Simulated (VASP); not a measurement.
**Geometry relaxation of HfC (part 2 of 3)**

HfC (Fm-3m, 2 atoms in the cell); Kohn-Sham DFT of a periodic cell, LDA, VASP PAW LDA potentials, recommended, no spin polarisation (VASP 6.6.1); cutoff 350 eV, 8×8×8 k-mesh, Gaussian smearing of 0.1 eV. The structure derives from an entry of the Crystallography Open Database.

Geometry of the input (Å; fractional positions):
```
0.0000  2.3250  2.3250
2.3250  0.0000  2.3250
2.3250  2.3250  0.0000
Hf 0.5000  0.5000  0.5000
C  0.0000  0.0000  0.0000
```

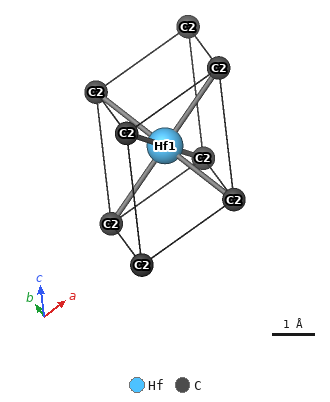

**Figure 1.** The geometry at step 3, counting from 0 (ball-and-stick view of the cell of the calculation, seen slightly off an axis; atoms are numbered from 1 in the order of the input).

**Parts of OUTCAR, continued**
```
 -----------------------------------------------------------------------------
  energy-cutoff  :      350.00
  volume of cell :       25.14
      direct lattice vectors                 reciprocal lattice vectors
     0.000000000  2.325000000  2.325000000    -0.215053763  0.215053763  0.215053763
     2.325000000  0.000000000  2.325000000     0.215053763 -0.215053763  0.215053763
     2.325000000  2.325000000  0.000000000     0.215053763  0.215053763 -0.215053763

 POSITION                                       TOTAL-FORCE (eV/Angst)
 -----------------------------------------------------------------------------------
      2.32500      2.32500      2.32500        -0.000000     -0.000000     -0.000000
      0.00000      0.00000      0.00000         0.000000      0.000000      0.000000
 -----------------------------------------------------------------------------------
    total drift:                                0.000000      0.000000      0.000000

  FREE ENERGIE OF THE ION-ELECTRON SYSTEM (eV)
  ---------------------------------------------------
  free  energy   TOTEN  =       -22.8547454557 eV

  energy  without entropy=      -22.8529176532  energy(sigma->0) =      -22.85383155

--------------------------------------- Ionic step        2  -------------------------------------------

 number of electron      14.0000003 magnetization

------------------------ aborting loop because EDIFF is reached ----------------------------------------

  FORCE on cell =-STRESS in cart. coord.  units (eV):
  Direction    XX          YY          ZZ          XY          YZ          ZX
  --------------------------------------------------------------------------------------
  -------------------------------------------------------------------------------------
  Total        5.1888699      5.1888699      5.1888699      0.0000000      0.0000000      0.0000000
  in kB      391.0313729    391.0313729    391.0313729      0.0000000      0.0000000      0.0000000
  external PRESSURE =     391.0313729 kB  Pullay stress =       0.0000000 kB

 VOLUME and BASIS-vectors are now :
 -----------------------------------------------------------------------------
  energy-cutoff  :      350.00
  volume of cell :       21.26
      direct lattice vectors                 reciprocal lattice vectors
     0.000000000  2.198773982  2.198773982    -0.227399453  0.227399453  0.227399453
     2.198773982  0.000000000  2.198773982     0.227399453 -0.227399453  0.227399453
     2.198773982  2.198773982  0.000000000     0.227399453  0.227399453 -0.227399453

 POSITION                                       TOTAL-FORCE (eV/Angst)
 -----------------------------------------------------------------------------------
      2.19877      2.19877      2.19877         0.000000      0.000000      0.000000
      2.19877      2.19877      0.00000         0.000000     -0.000000     -0.000000
 -----------------------------------------------------------------------------------
    total drift:                                0.000000      0.000000      0.000000

  FREE ENERGIE OF THE ION-ELECTRON SYSTEM (eV)
  ---------------------------------------------------
  free  energy   TOTEN  =       -22.6400336442 eV

  energy  without entropy=      -22.6379258752  energy(sigma->0) =      -22.63897976

--------------------------------------- Ionic step        3  -------------------------------------------

 number of electron      13.9999995 magnetization

------------------------ aborting loop because EDIFF is reached ----------------------------------------

  FORCE on cell =-STRESS in cart. coord.  units (eV):
  Direction    XX          YY          ZZ          XY          YZ          ZX
  --------------------------------------------------------------------------------------
  -------------------------------------------------------------------------------------
  Total       -0.0939420     -0.0939420     -0.0939420     -0.0000000     -0.0000000      0.0000000
  in kB       -6.3209457     -6.3209457     -6.3209457     -0.0000000     -0.0000000      0.0000000
  external PRESSURE =      -6.3209457 kB  Pullay stress =       0.0000000 kB

 VOLUME and BASIS-vectors are now :
 -----------------------------------------------------------------------------
  energy-cutoff  :      350.00
  volume of cell :       23.81
      direct lattice vectors                 reciprocal lattice vectors
     0.000000000  2.283421601  2.283421601    -0.218969637  0.218969637  0.218969637
     2.283421601  0.000000000  2.283421601     0.218969637 -0.218969637  0.218969637
     2.283421601  2.283421601  0.000000000     0.218969637  0.218969637 -0.218969637

 POSITION                                       TOTAL-FORCE (eV/Angst)
 -----------------------------------------------------------------------------------
      2.28342      2.28342      2.28342         0.000000     -0.000000     -0.000000
      0.00000      0.00000      0.00000        -0.000000      0.000000      0.000000
 -----------------------------------------------------------------------------------
    total drift:                                0.000000      0.000000      0.000000

  FREE ENERGIE OF THE ION-ELECTRON SYSTEM (eV)
  ---------------------------------------------------
  free  energy   TOTEN  =       -22.9190658188 eV

  energy  without entropy=      -22.9171693763  energy(sigma->0) =      -22.91811760

--------------------------------------- Ionic step        4  -------------------------------------------

 number of electron      13.9999995 magnetization

------------------------ aborting loop because EDIFF is reached ----------------------------------------

  FORCE on cell =-STRESS in cart. coord.  units (eV):
  Direction    XX          YY          ZZ          XY          YZ          ZX
  --------------------------------------------------------------------------------------
  -------------------------------------------------------------------------------------
  Total       -0.0046632     -0.0046632     -0.0046632     -0.0000000      0.0000000      0.0000000
  in kB       -0.3143901     -0.3143901     -0.3143901     -0.0000000      0.0000000      0.0000000
  external PRESSURE =      -0.3143901 kB  Pullay stress =       0.0000000 kB

 VOLUME and BASIS-vectors are now :
 -----------------------------------------------------------------------------
  energy-cutoff  :      350.00
  volume of cell :       23.76
      direct lattice vectors                 reciprocal lattice vectors
     0.000000000  2.281916348  2.281916348    -0.219114079  0.219114079  0.219114079
     2.281916348  0.000000000  2.281916348     0.219114079 -0.219114079  0.219114079
     2.281916348  2.281916348  0.000000000     0.219114079  0.219114079 -0.219114079

 POSITION                                       TOTAL-FORCE (eV/Angst)
 -----------------------------------------------------------------------------------
      2.28192      2.28192      2.28192        -0.000000      0.000000     -0.000000
      2.28192      2.28192      0.00000         0.000000      0.000000      0.000000
 -----------------------------------------------------------------------------------
    total drift:                                0.000000      0.000000      0.000000

  FREE ENERGIE OF THE ION-ELECTRON SYSTEM (eV)
  ---------------------------------------------------
  free  energy   TOTEN  =       -22.9191601749 eV

  energy  without entropy=      -22.9172677054  energy(sigma->0) =      -22.91821394

--------------------------------------- Ionic step        5  -------------------------------------------

 number of electron      13.9999995 magnetization

------------------------ aborting loop because EDIFF is reached ----------------------------------------

  FORCE on cell =-STRESS in cart. coord.  units (eV):
  Direction    XX          YY          ZZ          XY          YZ          ZX
  --------------------------------------------------------------------------------------
  -------------------------------------------------------------------------------------
  Total        0.0427044      0.0427044      0.0427044     -0.0000000      0.0000000     -0.0000000
  in kB        2.8823477      2.8823477      2.8823477     -0.0000000      0.0000000     -0.0000000
  external PRESSURE =       2.8823477 kB  Pullay stress =       0.0000000 kB

 VOLUME and BASIS-vectors are now :
 -----------------------------------------------------------------------------
  energy-cutoff  :      350.00
  volume of cell :       23.74
      direct lattice vectors                 reciprocal lattice vectors
     0.000000000  2.281054674  2.281054674    -0.219196850  0.219196850  0.219196850
     2.281054674  0.000000000  2.281054674     0.219196850 -0.219196850  0.219196850
     2.281054674  2.281054674  0.000000000     0.219196850  0.219196850 -0.219196850

 POSITION                                       TOTAL-FORCE (eV/Angst)
 -----------------------------------------------------------------------------------
      2.28105      2.28105      2.28105        -0.000000     -0.000000      0.000000
      0.00000      0.00000      0.00000         0.000000      0.000000     -0.000000
 -----------------------------------------------------------------------------------
    total drift:                                0.000000      0.000000      0.000000

  FREE ENERGIE OF THE ION-ELECTRON SYSTEM (eV)
  ---------------------------------------------------
  free  energy   TOTEN  =       -22.9191400180 eV

  energy  without entropy=      -22.9172499561  energy(sigma->0) =      -22.91819499

--------------------------------------- Ionic step        6  -------------------------------------------

 number of electron      13.9999995 magnetization

------------------------ aborting loop because EDIFF is reached ----------------------------------------

  FORCE on cell =-STRESS in cart. coord.  units (eV):
  Direction    XX          YY          ZZ          XY          YZ          ZX
  --------------------------------------------------------------------------------------
  -------------------------------------------------------------------------------------
  Total       -0.0740630     -0.0740630     -0.0740630      0.0000000      0.0000000      0.0000000
  in kB       -4.9854927     -4.9854927     -4.9854927      0.0000000      0.0000000      0.0000000
  external PRESSURE =      -4.9854927 kB  Pullay stress =       0.0000000 kB

 VOLUME and BASIS-vectors are now :
 -----------------------------------------------------------------------------
  energy-cutoff  :      350.00
  volume of cell :       23.80
      direct lattice vectors                 reciprocal lattice vectors
     0.000000000  2.283098031  2.283098031    -0.219000671  0.219000671  0.219000671
     2.283098031  0.000000000  2.283098031     0.219000671 -0.219000671  0.219000671
     2.283098031  2.283098031  0.000000000     0.219000671  0.219000671 -0.219000671

 POSITION                                       TOTAL-FORCE (eV/Angst)
 -----------------------------------------------------------------------------------
      2.28310      2.28310      2.28310         0.000000     -0.000000      0.000000
      0.00000      2.28310      2.28310        -0.000000      0.000000     -0.000000
 -----------------------------------------------------------------------------------
    total drift:                               -0.000000     -0.000000      0.000000

  FREE ENERGIE OF THE ION-ELECTRON SYSTEM (eV)
  ---------------------------------------------------
  free  energy   TOTEN  =       -22.9190999166 eV

  energy  without entropy=      -22.9172042356  energy(sigma->0) =      -22.91815208

--------------------------------------- Ionic step        7  -------------------------------------------

 number of electron      13.9999995 magnetization

 Free energy of the ion-electron system (eV)
  ---------------------------------------------------
  ext. energy  EPLUGINS =         0.00000000
  ---------------------------------------------------
  free energy    TOTEN  =       -22.91916062 eV

  energy without entropy =      -22.91726841  energy(sigma->0) =      -22.91821451

 E-fermi :   6.2537     XC(G=0): -12.7636

 val. band max:        6.1063056270   @ k =   0.3750   0.3750   0.0000
 cond. band min:       6.2668692000   @ k =   0.1250   0.1250   0.0000
 fundamental gap:      0.1605635730
 Fermi energy:         6.2537152498

 k-point     1 :       0.0000    0.0000    0.0000
  band No.  band energies     occupation
      1     -22.8284      2.00000
      2     -22.8284      2.00000
      3     -22.8284      2.00000
      4      -6.1319      2.00000
      5       7.3766      0.00000
      6       7.3766      0.00000
      7       7.3766      0.00000
      8       7.6179      0.00000
      9       7.6179      0.00000
     10       7.6179      0.00000
     11       9.8027      0.00000

 k-point     2 :       0.1250    0.0000    0.0000
  band No.  band energies     occupation
      1     -22.9629      2.00000
      2     -22.8410      2.00000
      3     -22.8410      2.00000
      4      -5.7048      2.00000
      5       5.4621      2.00000
      6       5.9436      1.99999
      7       5.9436      1.99999
      8       8.2203      0.00000
      9       8.2203      0.00000
     10       8.6614      0.00000
     11      11.4892      0.00000

 k-point     3 :       0.2500    0.0000    0.0000
  band No.  band energies     occupation
      1     -23.2731      2.00000
      2     -22.8710      2.00000
      3     -22.8710      2.00000
      4      -4.5657      2.00000
      5       3.2055      2.00000
      6       4.4192      2.00000
      7       4.4192      2.00000
      8       9.3919      0.00000
      9       9.3919      0.00000
     10       9.4106      0.00000
     11      14.2577      0.00000

 k-point     4 :       0.3750    0.0000    0.0000
  band No.  band energies     occupation
      1     -23.5653      2.00000
      2     -22.9006      2.00000
      3     -22.9006      2.00000
      4      -3.0559      2.00000
      5       1.1614      2.00000
      6       3.4450      2.00000
      7       3.4450      2.00000
      8      10.6600      0.00000
      9      10.9517      0.00000
     10      10.9517      0.00000
     11      15.3063      0.00000

 k-point     5 :       0.5000    0.0000    0.0000
  band No.  band energies     occupation
      1     -23.6817      2.00000
      2     -22.9129      2.00000
      3     -22.9129      2.00000
      4      -1.9555      2.00000
      5      -0.0836      2.00000
      6       3.1126      2.00000
      7       3.1126      2.00000
      8      11.8469      0.00000
      9      11.8469      0.00000
     10      12.3712      0.00000
     11      13.2257      0.00000

 [... the levels of 18 k-points are left out ...]

 k-point    24 :      -0.3750    0.2500    0.1250
  band No.  band energies     occupation
      1     -23.5544      2.00000
      2     -23.1370      2.00000
      3     -22.9875      2.00000
      4      -2.7192      2.00000
      5       1.1614      2.00000
      6       3.4862      2.00000
      7       3.6889      2.00000
      8      10.3257      0.00000
      9      10.6588      0.00000
     10      12.6305      0.00000
     11      15.8101      0.00000

 [... further k-points ...]

------------------------ aborting loop because EDIFF is reached ----------------------------------------

  FORCE on cell =-STRESS in cart. coord.  units (eV):
  Direction    XX          YY          ZZ          XY          YZ          ZX
  --------------------------------------------------------------------------------------
  -------------------------------------------------------------------------------------
  Total        0.0006793      0.0006793      0.0006793      0.0000000      0.0000000      0.0000000
  in kB        0.0458015      0.0458015      0.0458015      0.0000000      0.0000000      0.0000000
  external PRESSURE =       0.0458015 kB  Pullay stress =       0.0000000 kB

 VOLUME and BASIS-vectors are now :
 -----------------------------------------------------------------------------
  energy-cutoff  :      350.00
  volume of cell :       23.76
      direct lattice vectors                 reciprocal lattice vectors
     0.000000000  2.281820605  2.281820605    -0.219123273  0.219123273  0.219123273
     2.281820605  0.000000000  2.281820605     0.219123273 -0.219123273  0.219123273
     2.281820605  2.281820605  0.000000000     0.219123273  0.219123273 -0.219123273

 POSITION                                       TOTAL-FORCE (eV/Angst)
 -----------------------------------------------------------------------------------
      2.28182      2.28182      2.28182         0.000000      0.000000      0.000000
      0.00000      0.00000      0.00000        -0.000000     -0.000000     -0.000000
 -----------------------------------------------------------------------------------
    total drift:                                0.000000      0.000000      0.000000

  FREE ENERGIE OF THE ION-ELECTRON SYSTEM (eV)
  ---------------------------------------------------
  free  energy   TOTEN  =       -22.9191606161 eV

  energy  without entropy=      -22.9172684129  energy(sigma->0) =      -22.91821451

 reached required accuracy - stopping structural energy minimisation
```

**CONTCAR**
```
HfC
   1.00000000000000
     0.0000000000000000    2.2818206045364571    2.2818206045364571
     2.2818206045364571    0.0000000000000000    2.2818206045364571
     2.2818206045364571    2.2818206045364571    0.0000000000000000
  Hf              C
     1     1
Direct
     0.5000000000000000    0.5000000000000000    0.5000000000000000
     0.0000000000000000    0.0000000000000000    0.0000000000000000

  0.00000000E+00  0.00000000E+00  0.00000000E+00
  0.00000000E+00  0.00000000E+00  0.00000000E+00
```

**Trajectory as extended XYZ (Å, eV, eV/Å), 7 frames, from step=0 to step=6**
```
2
Lattice="0.0000 2.3250 2.3250 2.3250 0.0000 2.3250 2.3250 2.3250 0.0000" Properties=species:S:1:pos:R:3:forces:R:3 step=0 energy=-22.85475
Hf    2.3250    2.3250    2.3250    0.0000   0.0000   0.0000
C     0.0000    0.0000    0.0000    0.0000   0.0000   0.0000
2
Lattice="0.0000 2.1988 2.1988 2.1988 0.0000 2.1988 2.1988 2.1988 0.0000" Properties=species:S:1:pos:R:3:forces:R:3 step=1 energy=-22.64003
Hf    2.1988    2.1988    2.1988    0.0000   0.0000   0.0000
C     2.1988    2.1988    0.0000    0.0000   0.0000   0.0000
2
Lattice="0.0000 2.2834 2.2834 2.2834 0.0000 2.2834 2.2834 2.2834 0.0000" Properties=species:S:1:pos:R:3:forces:R:3 step=2 energy=-22.91907
Hf    2.2834    2.2834    2.2834    0.0000   0.0000   0.0000
C     0.0000    0.0000    0.0000    0.0000   0.0000   0.0000
2
Lattice="0.0000 2.2819 2.2819 2.2819 0.0000 2.2819 2.2819 2.2819 0.0000" Properties=species:S:1:pos:R:3:forces:R:3 step=3 energy=-22.91916
Hf    2.2819    2.2819    2.2819    0.0000   0.0000   0.0000
C     2.2819    2.2819    0.0000    0.0000   0.0000   0.0000
2
Lattice="0.0000 2.2811 2.2811 2.2811 0.0000 2.2811 2.2811 2.2811 0.0000" Properties=species:S:1:pos:R:3:forces:R:3 step=4 energy=-22.91914
Hf    2.2811    2.2811    2.2811    0.0000   0.0000   0.0000
C     0.0000    0.0000    0.0000    0.0000   0.0000   0.0000
2
Lattice="0.0000 2.2831 2.2831 2.2831 0.0000 2.2831 2.2831 2.2831 0.0000" Properties=species:S:1:pos:R:3:forces:R:3 step=5 energy=-22.91910
Hf    2.2831    2.2831    2.2831    0.0000   0.0000   0.0000
C     0.0000    2.2831    2.2831    0.0000   0.0000   0.0000
2
Lattice="0.0000 2.2818 2.2818 2.2818 0.0000 2.2818 2.2818 2.2818 0.0000" Properties=species:S:1:pos:R:3:forces:R:3 step=6 energy=-22.91916
Hf    2.2818    2.2818    2.2818    0.0000   0.0000   0.0000
C     0.0000    0.0000    0.0000    0.0000   0.0000   0.0000
```

**Summary**

| quantity | value |
| --- | --- |
| outcome | converged |
| space group (tolerance 0.01 Å) | Fm-3m (225) |
| electrons treated | 14 |
| free energy | −22.9192 eV |
| Fermi energy | 6.254 eV |
| gap on the k-point mesh | none (metallic) |
| pressure | 0.00 GPa |
| final volume | 23.76 Å³ |
| largest force (length of the vector) at the end | under 0.001 eV/Å |
| final cell | a = 3.227 Å, b = 3.227 Å, c = 3.227 Å, α = 60.00°, β = 60.00°, γ = 60.00° |
| hardware | 1 thread of Intel Xeon (Sapphire Rapids), 64 GiB of memory available, shared host |
| wall time | 18 s |
| peak memory | 0.12 GiB |

A closer look at the VASP input:

A setting needs another look in the VASP run above. ENCUT = 350 eV lies below the default cutoff (ENMAX) of the C potential. An incomplete basis shows most in the stress, where it acts as a false pressure (Pulay stress), and so also in a relaxed cell. The usual choice for stresses is about 1.3 times the largest ENMAX.

So the calculation was run again with this line in the INCAR, and nothing else changed:

```
ENCUT = 520
```

|  | first run | second run |
| --- | --- | --- |
| relaxed volume per atom (Å³) | 11.88 | 11.98 |
| relaxed length of the first cell vector (Å) | 3.227 | 3.236 |

With the change the relaxed volume per atom grows by 0.10 Å³ (0.8 %). As far as this setting goes, the second run's values are the better ones. The other settings and the input cell are as before, and weren't tested.

Both runs used VASP 6.6.1, the later one in a build with local bug fixes that don't change this comparison. The second took 20 s on one core of an Intel Xeon 6975P-C, on a shared host.

The calculation was started with:

```sh
cat potpaw_LDA.64/Hf_pv/POTCAR potpaw_LDA.64/C/POTCAR > POTCAR
mpirun -np 1 vasp_std > vasp.out
```
